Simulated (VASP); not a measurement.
# Electronic-structure run, with input and output: AlIn$_{3}$N$_{4}$ (part 1 of 2)

The run: band-structure run of AlIn$_{3}$N$_{4}$ (Cm, 8 atoms in the cell). Method and program: Kohn-Sham DFT of a periodic cell, LDA, VASP PAW LDA potentials, recommended, no spin polarisation (VASP 6.6.1).

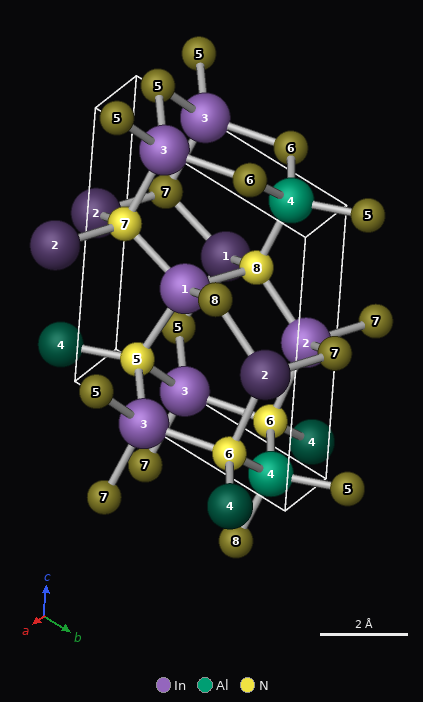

Figure 1. The structure (ball-and-stick view of the cell of the calculation, seen slightly off an axis; neighbours outside the cell are drawn fainter; atoms are numbered from 1 in the order of the input).

### Key numbers

```json
{"quantity": "outcome", "value": "converged"}
{"quantity": "space group (tolerance 0.01 Å)", "value": "Cm (8)"}
{"quantity": "electrons treated", "value": "62"}
{"quantity": "free energy", "value": "−52.7068 eV"}
{"quantity": "Fermi energy of the self-consistent step", "value": "7.752 eV"}
{"quantity": "gap on the k-point mesh", "value": "0.62 eV"}
{"quantity": "gap on the band path", "value": "0.62 eV"}
{"quantity": "pressure", "value": "−5.08 GPa"}
{"quantity": "largest force (length of the vector)", "value": "0.077 eV/Å"}
{"quantity": "hardware", "value": "2 threads of Intel Xeon (Sapphire Rapids), 256 GiB of memory available, shared host"}
{"quantity": "wall time", "value": "3 min (CPU time 5.9 min)"}
{"quantity": "peak memory", "value": "0.18 GiB"}
```

### Notes

The cell is under a tension of 5.1 GPa at this level, so it is not at its volume of zero pressure.

### INCAR
```
PREC     = Accurate       # precision mode
ENCUT    = 300            # plane-wave cutoff, eV
EDIFF    = 1E-6           # SCF threshold, eV
ISMEAR   = 0              # smearing method
SIGMA    = 0.02           # smearing width, eV
LREAL    = F              # projectors in reciprocal space
LASPH    = T              # aspherical terms in the spheres
NELM     = 100            # most SCF steps
ALGO     = Fast           # electronic algorithm
ISIF     = 2              # what is computed and relaxed
LWAVE    = F              # write WAVECAR
LCHARG   = F              # write CHGCAR
GGA      = CA             # functional
NBANDS   = 41             # bands
KPAR     = 2
```

### KPOINTS
```
regular mesh
0
Gamma
  5 3 5
```

### KPOINTS_OPT
```
path GXLTWRX1ZGYSW,L1Y,Y1Z
20
line-mode
reciprocal
 0.0000000000  0.0000000000  0.0000000000  G
 0.5486100861  0.0000000000 -0.2743050430  X

 0.5486100861  0.0000000000 -0.2743050430  X
 0.5486100861  0.3541697423 -0.4513899142  L

 0.5486100861  0.3541697423 -0.4513899142  L
 0.5000000000  0.5000000000 -0.5000000000  T

 0.5000000000  0.5000000000 -0.5000000000  T
 0.5000000000  0.5000000000 -0.2500000000  W

 0.5000000000  0.5000000000 -0.2500000000  W
 0.5000000000  0.0000000000  0.0000000000  R

 0.5000000000  0.0000000000  0.0000000000  R
 0.4513899139  0.0000000000  0.2743050430  X1

 0.4513899139  0.0000000000  0.2743050430  X1
 0.0000000000  0.0000000000  0.5000000000  Z

 0.0000000000  0.0000000000  0.5000000000  Z
 0.0000000000  0.0000000000  0.0000000000  G

 0.0000000000  0.0000000000  0.0000000000  G
 0.0000000000  0.6458302577 -0.3229151289  Y

 0.0000000000  0.6458302577 -0.3229151289  Y
 0.0000000000  0.5000000000  0.0000000000  S

 0.0000000000  0.5000000000  0.0000000000  S
 0.5000000000  0.5000000000 -0.2500000000  W

 0.4513899139  0.6458302577 -0.5486100858  L1
 0.0000000000  0.6458302577 -0.3229151289  Y

 0.0000000000  0.3541697423  0.3229151289  Y1
 0.0000000000  0.0000000000  0.5000000000  Z
```

### POSCAR
```
AlIn3N4                                 
1.0
   -3.3124565507      0.0000000000      0.0000000000
    0.0000000000      5.7565859396      0.0135390938
    1.6562282753     -2.8909360431     -5.3936720818
  In              Al              N             
     3     1     4
Direct
     0.7561793502123229    0.4262119740303689    0.5123587204246405
     0.2406298823932379    0.9057925447866260    0.4812597847864703
     0.0005351868180519    0.3280552809179148    0.0010703536360950
     0.4989696905665602    0.8354886487431303    0.9979393611331115
     0.5619208929161181    0.2001895382418274    0.1238417858322371
     0.0447450612908127    0.7353886328997616    0.0894901425816270
     0.8099644652648618    0.1397393839696717    0.6199289305297242
     0.3270554605380422    0.6691339864106937    0.6541109210760845
```

Launch command:
```bash
cat potpaw_LDA.64/In_d/POTCAR potpaw_LDA.64/Al/POTCAR potpaw_LDA.64/N/POTCAR > POTCAR
mpirun -np 2 vasp_std > vasp.out
```

### OSZICAR
```
N       E                     dE             d eps       ncg     rms          rms(c)
DAV:   1     0.568113666984E+03    0.56811E+03   -0.20637E+04  1984   0.143E+03
DAV:   2     0.243163116781E+02   -0.54380E+03   -0.51126E+03  2130   0.404E+02
DAV:   3    -0.579876662366E+02   -0.82304E+02   -0.80084E+02  2405   0.175E+02
DAV:   4    -0.619420929528E+02   -0.39544E+01   -0.39277E+01  2494   0.400E+01
DAV:   5    -0.620816341011E+02   -0.13954E+00   -0.13946E+00  2616   0.641E+00    0.222E+01
RMM:   6    -0.528501666951E+02    0.92315E+01   -0.24962E+01  2514   0.206E+01    0.970E+00
RMM:   7    -0.528430222636E+02    0.71444E-02   -0.35266E+00  2670   0.101E+01    0.516E+00
RMM:   8    -0.527139474562E+02    0.12907E+00   -0.47152E-01  2635   0.363E+00    0.897E-01
RMM:   9    -0.527054811142E+02    0.84663E-02   -0.10777E-01  2763   0.194E+00    0.458E-01
RMM:  10    -0.527073839680E+02   -0.19029E-02   -0.34528E-02  3107   0.909E-01    0.407E-01
[... 98 further cycles ...]
DAV:   9    -0.250484094337E+04   -0.87714E-06     1592
       N       E                     dE             ncg
DAV:   1     0.137943917224E+05   -0.45381E+04     1656
DAV:   2     0.315616401247E+04   -0.10638E+05     1712
DAV:   3     0.152980462728E+04   -0.16264E+04     1997
DAV:   4     0.144474910362E+04   -0.85056E+02     2054
DAV:   5     0.144149211244E+04   -0.32570E+01     2344
DAV:   6     0.144137363203E+04   -0.11848E+00     2464
DAV:   7     0.144137186993E+04   -0.17621E-02     2392
DAV:   8     0.144137182398E+04   -0.45950E-04     2336
DAV:   9     0.144137182300E+04   -0.97595E-06     1432
```

### Parts of OUTCAR
```
PREC = Accurate
   ENCUT = 300
   EDIFF = 1E-6
   ISMEAR = 0
   LREAL = F
   LASPH = T
   NELM = 100
   ISIF = 2
   GGA = CA

 ion  position               nearest neighbor table
   1  0.756  0.426  0.512-   7 2.05   8 2.07   8 2.07   5 2.10   4 3.24   4 3.24   3 3.30   2 3.30
                             2 3.30   3 3.34   3 3.34   2 3.35   2 3.35   4 3.36
   2  0.241  0.906  0.481-   7 2.05   7 2.05   8 2.08   6 2.12   3 3.23   4 3.24   4 3.24   1 3.30
                             1 3.30   1 3.35   1 3.35   4 3.37   3 3.38   3 3.38
   3  0.001  0.328  0.001-   7 2.05   5 2.09   5 2.09   6 2.14   2 3.23   4 3.28   4 3.28   1 3.30
                             1 3.34   1 3.34   4 3.37   4 3.37   2 3.38   2 3.38
   4  0.499  0.835  0.998-   8 1.85   5 1.86   6 1.92   6 1.92   1 3.24   1 3.24   2 3.24   2 3.24
                             3 3.28   3 3.28   1 3.36   3 3.37   3 3.37   2 3.37
   5  0.562  0.200  0.124-   4 1.86   3 2.09   3 2.09   1 2.10
   6  0.045  0.735  0.089-   4 1.92   4 1.92   2 2.12   3 2.14
   7  0.810  0.140  0.620-   1 2.05   2 2.05   2 2.05   3 2.05
   8  0.327  0.669  0.654-   4 1.85   1 2.07   1 2.07   2 2.08

  LATTYP: Found a base centered monoclinic cell.
 ALAT       =    12.1914363875
 B/A-ratio  =     0.2717035504
 C/A-ratio  =     0.4721840543
 COS(beta)  =    -0.4680315285

  Lattice vectors:

 A1 = (  -1.6562282753,  -2.8656498965,   5.3801329880)
 A2 = (   1.6562282754,  -2.8656498965,   5.3801329880)
 A3 = (   0.0000000000,   5.7565859396,   0.0135390938)

Analysis of symmetry for initial positions (statically):
=====================================================================
 Subroutine PRICEL returns:
 Original cell was already a primitive cell.

 Routine SETGRP: Setting up the symmetry group for a
 base centered monoclinic supercell.

 Subroutine GETGRP returns: Found  2 space group operations
 (whereof  2 operations were pure point group operations)
 out of a pool of  4 trial point group operations.

The static configuration has the point symmetry C_1h.

Analysis of symmetry for dynamics (positions and initial velocities):
=====================================================================
 Subroutine PRICEL returns:
 Original cell was already a primitive cell.

 Routine SETGRP: Setting up the symmetry group for a
 base centered monoclinic supercell.

 Subroutine GETGRP returns: Found  2 space group operations
 (whereof  2 operations were pure point group operations)
 out of a pool of  4 trial point group operations.

The dynamic configuration has the point symmetry C_1h.

 Subroutine INISYM returns: Found  2 space group operations
 (whereof  2 operations are pure point group operations),
 and found     1 'primitive' translations

----------------------------------------------------------------------------------------

                                     Primitive cell

  volume of cell :     102.7193

  direct lattice vectors                    reciprocal lattice vectors
    -3.312456551  0.000000000  0.000000000    -0.301890752  0.000218302 -0.092818230
     0.000000000  5.756585940  0.013539094     0.000000000  0.173933336 -0.093225940
     1.656228275 -2.890936043 -5.393672082     0.000000000  0.000436604 -0.185636461

  length of vectors
     3.312456551  5.756601861  6.339739887     0.315837455  0.197342041  0.185636974

  position of ions in fractional coordinates (direct lattice)
     0.756179350  0.426211974  0.512358720
     0.240629882  0.905792545  0.481259785
     0.000535187  0.328055281  0.001070354
     0.498969691  0.835488649  0.997939361
     0.561920893  0.200189538  0.123841786
     0.044745061  0.735388633  0.089490143
     0.809964465  0.139739384  0.619928931
     0.327055461  0.669133986  0.654110921

  ion indices of the primitive-cell ions
   primitive index   ion index
                 1           1
                 2           2
                 3           3
                 4           4
                 5           5
                 6           6
                 7           7
                 8           8

----------------------------------------------------------------------------------------

 KPOINTS: regular mesh

Automatic generation of k-mesh.
 Grid dimensions read from file:
 generate k-points for:    5    3    5

 Generating k-lattice:

  Cartesian coordinates                     Fractional coordinates (reciprocal lattice)
    -0.060378150  0.000043660 -0.018563646     0.200000000  0.000000000 -0.000000000
     0.000000000  0.057977779 -0.031075313     0.000000000  0.333333333  0.000000000
     0.000000000  0.000087321 -0.037127292     0.000000000  0.000000000  0.200000000

  Length of vectors
     0.063167491  0.065780680  0.037127395

  Shift w.r.t. Gamma in fractional coordinates (k-lattice)
     0.000000000  0.000000000  0.000000000

 Subroutine IBZKPT returns following result:
 ===========================================

 Found     24 irreducible k-points:

 Following reciprocal coordinates:
            Coordinates               Weight
  0.000000  0.000000  0.000000      1.000000
  0.200000 -0.000000 -0.000000      4.000000
  0.400000 -0.000000  0.000000      4.000000
  0.000000  0.333333  0.000000      2.000000
  0.200000  0.333333  0.000000      4.000000
  0.400000  0.333333  0.000000      4.000000
 -0.400000  0.333333  0.000000      4.000000
 -0.200000  0.333333  0.000000      4.000000
  0.000000  0.000000  0.200000      2.000000
  0.200000  0.000000  0.200000      4.000000
  0.400000  0.000000  0.200000      4.000000
 -0.400000  0.000000  0.200000      2.000000
  0.000000  0.333333  0.200000      2.000000
  0.200000  0.333333  0.200000      4.000000
  0.400000  0.333333  0.200000      4.000000
 -0.400000  0.333333  0.200000      4.000000
  0.000000 -0.333333  0.200000      2.000000
  0.200000 -0.333333  0.200000      4.000000
  0.400000 -0.333333  0.200000      4.000000
  0.000000  0.000000  0.400000      2.000000
  0.200000  0.000000  0.400000      2.000000
  0.000000  0.333333  0.400000      2.000000
  0.200000  0.333333  0.400000      4.000000
  0.000000 -0.333333  0.400000      2.000000
   k-points           NKPTS =     24   k-points in BZ     NKDIM =     24   number of bands    NBANDS=     41
   number of dos      NEDOS =    301   number of ions     NIONS =      8
   total plane-waves  NPLWV =  25920
   dimension x,y,z NGX =    20 NGY =   36 NGZ =   36
   dimension x,y,z NGXF=    40 NGYF=   72 NGZF=   72
   ions per type =               3   1   4
   NGX,Y,Z   is equivalent  to a cutoff of  10.04, 10.40,  9.44 a.u.
   NGXF,Y,Z  is equivalent  to a cutoff of  20.08, 20.79, 18.88 a.u.
 SYSTEM =  unknown system
   PREC   = accura    normal or accurate (medium, high low for compatibility)
   ISTART =      0    job   : 0-new  1-cont  2-samecut
   ICHARG =      2    charge: 1-file 2-atom 10-const
   ISPIN  =      1    spin polarized calculation?
   LNONCOLLINEAR =      F non collinear calculations
   LSORBIT =      F    spin-orbit coupling
   LASPH  =      T    aspherical Exc in radial PAW
   ENCUT  =  300.0 eV  22.05 Ry    4.70 a.u.   4.68  8.13  8.95*2*pi/ulx,y,z
   NELM   =    100;   NELMIN=  2; NELMDL= -5     # of ELM steps
   EDIFF  = 0.1E-05   stopping-criterion for ELM
   LREAL  =      F    real-space projection
   EDIFFG = 0.1E-04   stopping-criterion for IOM
   NSW    =      0    number of steps for IOM
   IBRION =     -1    ionic relax: 0-MD 1-quasi-New 2-CG
   NFREE  =      0    steps in history (QN), initial steepest desc. (CG)
   ISIF   =      2    stress and relaxation
   ISYM   =      2    0-nonsym 1-usesym 2-fastsym
   POTIM  = 0.5000    time-step for ionic-motion
   TEBEG  =    0.0;   TEEND  =   0.0 temperature during run
   PSTRESS=    0.0 pullay stress
   NELECT =      62.0000    total number of electrons
   NUPDOWN=      -1.0000    fix difference up-down
   EMIN   =  10.00;   EMAX   =-10.00  energy-range for DOS
   EFERMI =   0.00;   METHOD = LEGACY
   ISMEAR =     0;   SIGMA  =   0.02  broadening in eV -4-tet -1-fermi 0-gaus
   EFERMI_NEDOS =   21; number of points for ismear=-14 and -15
   IALGO  =     68    algorithm
   IMIX   =      4    mixing-type and parameters
     AMIX     =   0.40;   BMIX     =  1.00
     AMIX_MAG =   1.60;   BMIX_MAG =  1.00
  volume/ion in A,a.u.               =      12.84        86.65
  Fermi-wavevector in a.u.,A,eV,Ry     =   1.383528  2.614490 26.043605  1.914151
  Thomas-Fermi vector in A             =   2.508118
   LORBIT       =      0    0 simple, 1 ext, 2 COOP (PROOUT), +10 PAW based schemes
   GGA     = CA    functional components
   LHFCALC =     F    Hartree Fock is set to
   AEXX    =    0.0000 exact exchange contribution
   IVDW    =     0    specifies the selected vdW correction
   LEPSILON=     F    determine dielectric tensor
   LRPA    =     F    only Hartree local field effects (RPA)
 non-spin polarized calculation
 RMM-DIIS sequential band-by-band and
 Gauss-broadening in eV      SIGMA  =   0.02
  energy-cutoff  :      300.00
```

(Continued in part 2 of 2.)

Refining the calculation:

A setting needs another look in the VASP run above. ENCUT = 300 eV lies below the default cutoff (ENMAX) of the N potential. An incomplete basis shows most in the stress, where it acts as a false pressure (Pulay stress), and so also in a relaxed cell. The usual choice for stresses is about 1.3 times the largest ENMAX.

The run was repeated with this line in the INCAR, and nothing else changed:

```
ENCUT = 520
```

|  | first run | second run |
| --- | --- | --- |
| pressure (GPa) | -5.08 | 12.92 |
| gap on the k mesh (eV) | 0.62 | 0.71 |
| largest force on an atom (eV/Å) | 0.077 | 0.029 |

With the change the pressure rises by 18.00 GPa and the gap rises by 0.09 eV. As far as this setting goes, the second run's values are the better ones. The other settings and the input cell are as before, and weren't tested. The first pressure is no guide to how far the cell lies from equilibrium.

Both runs used VASP 6.6.1, the later one in a build with local bug fixes that don't change this comparison. The second took 13 min on one core of an Intel Xeon Platinum 8375C, on a shared host.
